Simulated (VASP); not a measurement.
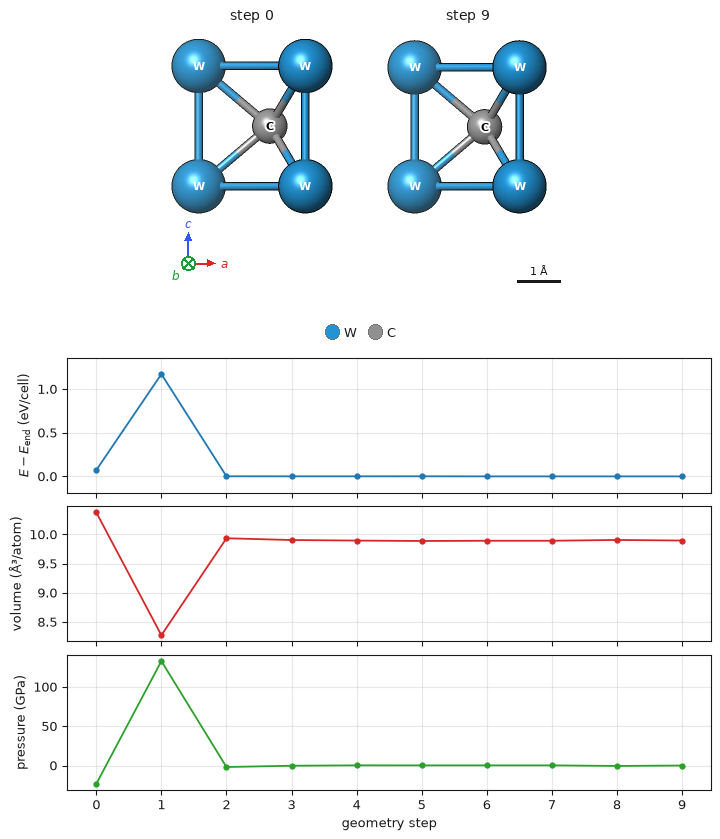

First and last geometry of a relaxation of crystalline WC (set up in P-6m2), with the history of the run. Style: ball-and-stick. Shown: the cell of the calculation, along the b axis.

The run lets cell and atoms move.

Method: Kohn-Sham DFT of a periodic cell, PBE, VASP PAW PBE potentials, recommended in VASP.

Input
```
SYSTEM = WC
ALGO = Fast
EDIFF = 1E-7
EDIFFG = -0.002
ENCUT = 200
GGA = PE
IBRION = 2
ISIF = 3
ISMEAR = 0
LASPH = .True.
LCHARG = .False.
LREAL = .False.
LWAVE = .False.
NELM = 100
NSW = 80
PREC = Accurate
SIGMA = 0.1
```

Launched with:
```bash
cat potpaw_PBE.64/W_sv/POTCAR potpaw_PBE.64/C/POTCAR > POTCAR
mpirun -np 1 vasp_std > vasp.out
```

**What do the curves and the structures tell?**

It converged. After 9 geometry steps the energy has fallen by 72.6 meV per cell of the calculation. All forces vanish by symmetry, so only the cell relaxes. Pressure: −23.28 GPa at the start and 0.01 GPa at the end. The atoms keep their places relative to the cell (all moves are under 0.005 Å). The drawn cell changes as follows: a 2.906 → 2.856 Å (−1.7 %), b 2.907 → 2.856 Å (−1.7 %), c 2.837 → 2.802 Å (−1.2 %); the volume changes by −4.6 %. Near-neighbour distances that change, for instance: W–W 2.906 → 2.856 Å, W–W 2.837 → 2.802 Å, C–W 2.197 → 2.164 Å. The space group stays P-6m2 (No. 187). At step 1 the optimiser overshot: the energy rose above the start, and the next steps came back. It ran on 1 thread of Intel(R) Xeon(R) 6975P-C (Granite Rapids) (shared host).

Time and hardware: the PBE cell relaxation behind this (2 atoms in its input) took 39 s on one MPI rank of Intel Xeon 6975P-C (Granite Rapids). The machine was shared with other jobs, which can slow a run.

A second look at the settings:

There is a fault in the input of the VASP run above. ENCUT = 200 eV lies below the default cutoff (ENMAX) of the C potential. An incomplete basis shows most in the stress, where it acts as a false pressure (Pulay stress), and so also in a relaxed cell. The usual choice for stresses is about 1.3 times the largest ENMAX.

So the calculation was run again with this line in the INCAR, all else as before:

```
ENCUT = 520
```

|  | first run | second run |
| --- | --- | --- |
| relaxed volume per atom (Å³) | 9.90 | 10.55 |
| relaxed length of the first cell vector (Å) | 2.856 | 2.924 |
| relaxed length of the third cell vector (Å) | 2.802 | 2.850 |

With the change the relaxed volume per atom grows by 0.65 Å³ (6.6 %). As far as this setting goes, the second run's values are the better ones. The other settings and the input cell are as before, and weren't tested. The table's cell vectors are those of the input file, which needn't be the axes named or drawn above.

Both runs used VASP 6.6.1, the later one in a build with local bug fixes that don't change this comparison. The second took 140 s on one core of an Intel Xeon 6975P-C, on a shared host.
